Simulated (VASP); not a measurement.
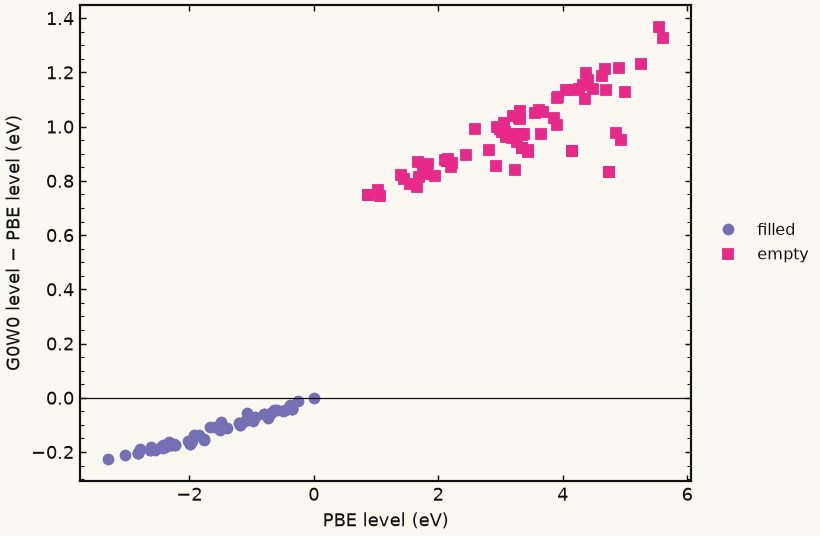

Change of each level from PBE to G0W0 against its PBE energy, both sets counted from their own valence top.

System: CsCl-type BaTe, space group Pm-3m (No. 221), 2 atoms in the cell; cubic a = 4.262 Å. Starting point: PBE, VASP PAW PBE potentials, release 64 (Ba_sv_GW, Te_GW), no spin polarisation, no spin-orbit coupling, 6×6×6 k mesh, 450 eV cutoff, Gaussian smearing of 0.01 eV (VASP 6.6.1). Many-body step: G0W0 with GW iterations 1, cutoff of the response function 80 eV, frequency points 50 and empty bands 125.

Question: By how much does the gap open?

Answer: Over the k points that were corrected, the smallest gap goes from 0.88 eV in PBE (M to Γ) to 1.62 eV in G0W0 (M to Γ), a change of +0.74 eV (+85 %).

Question: Is the valence band stretched or squeezed?

Answer: Down to 3.3 eV under the top, the filled levels drop by about 0.07 eV more for each eV of depth, so the valence band is stretched by about 7 %.

Question: What are the quasiparticle weights at the band edges?

Answer: The quasiparticle weight (renormalisation factor) lies between 0.73 and 0.78 for the top filled and first empty levels.

```csv
k point,PBE direct gap (eV),G0W0 direct gap (eV)
M,1.07,1.82
Γ,1.22,2.01
X,2.48,3.40
```

Bands, screening cutoff and mesh are small and nothing is extrapolated, so the quasiparticle values aren't converged. Spin-orbit coupling is left out, which matters for Ba and Te. The usual form of BaTe is rocksalt. The cell was derived from a database entry in an earlier step, so it needn't be the measured one.

Timing: the VASP run behind this (2 atoms in its input) needed 54 min on one MPI rank of AMD EPYC 7R43 (Zen 3). The command was `mpirun -np 1 vasp_std > vasp.out`. The host was shared with other jobs, which can slow a run.

Refining the calculation:

The output of the VASP run above holds a warning:

```
Automatic setting of frequency mesh for GW failed. Frequency mesh
properly not suitable for determining QP energies. Consider
increasing number of kpoints.
```

The frequency grid, with NOMEGA = 50 and OMEGAMAX left to VASP, is too coarse for a Kohn–Sham gap of 0.88 eV. The warning speaks of k-points, but it appears when OMEGAMAX/NOMEGA is more than about half the Kohn–Sham gap, and a denser frequency grid ends it on the same k mesh.

So the calculation was run again with these lines in the INCAR, all else as before:

```
NOMEGA = 96
OMEGAMAX = 30
```

The warning no longer appears. A third run, with NOMEGA = 192, tests whether that is enough.

|  | first run | second run | third run |
| --- | --- | --- | --- |
| quasiparticle gap (eV) | 1.62 | 1.59 | 1.57 |
| least direct quasiparticle gap (eV) | 1.82 | 1.79 | 1.76 |

Here the coarse grid did little harm: the three values of the gap lie within 0.05 eV, and those of the direct gap within 0.06 eV. That could only be known by checking. The k mesh, the bands and the response cutoff are unchanged, so this says nothing about their convergence.

All runs used VASP 6.6.1, the later ones in a build with local bug fixes that don't change this comparison. The second took 26 min on one core of an Intel Xeon Platinum 8375C, on a shared host.
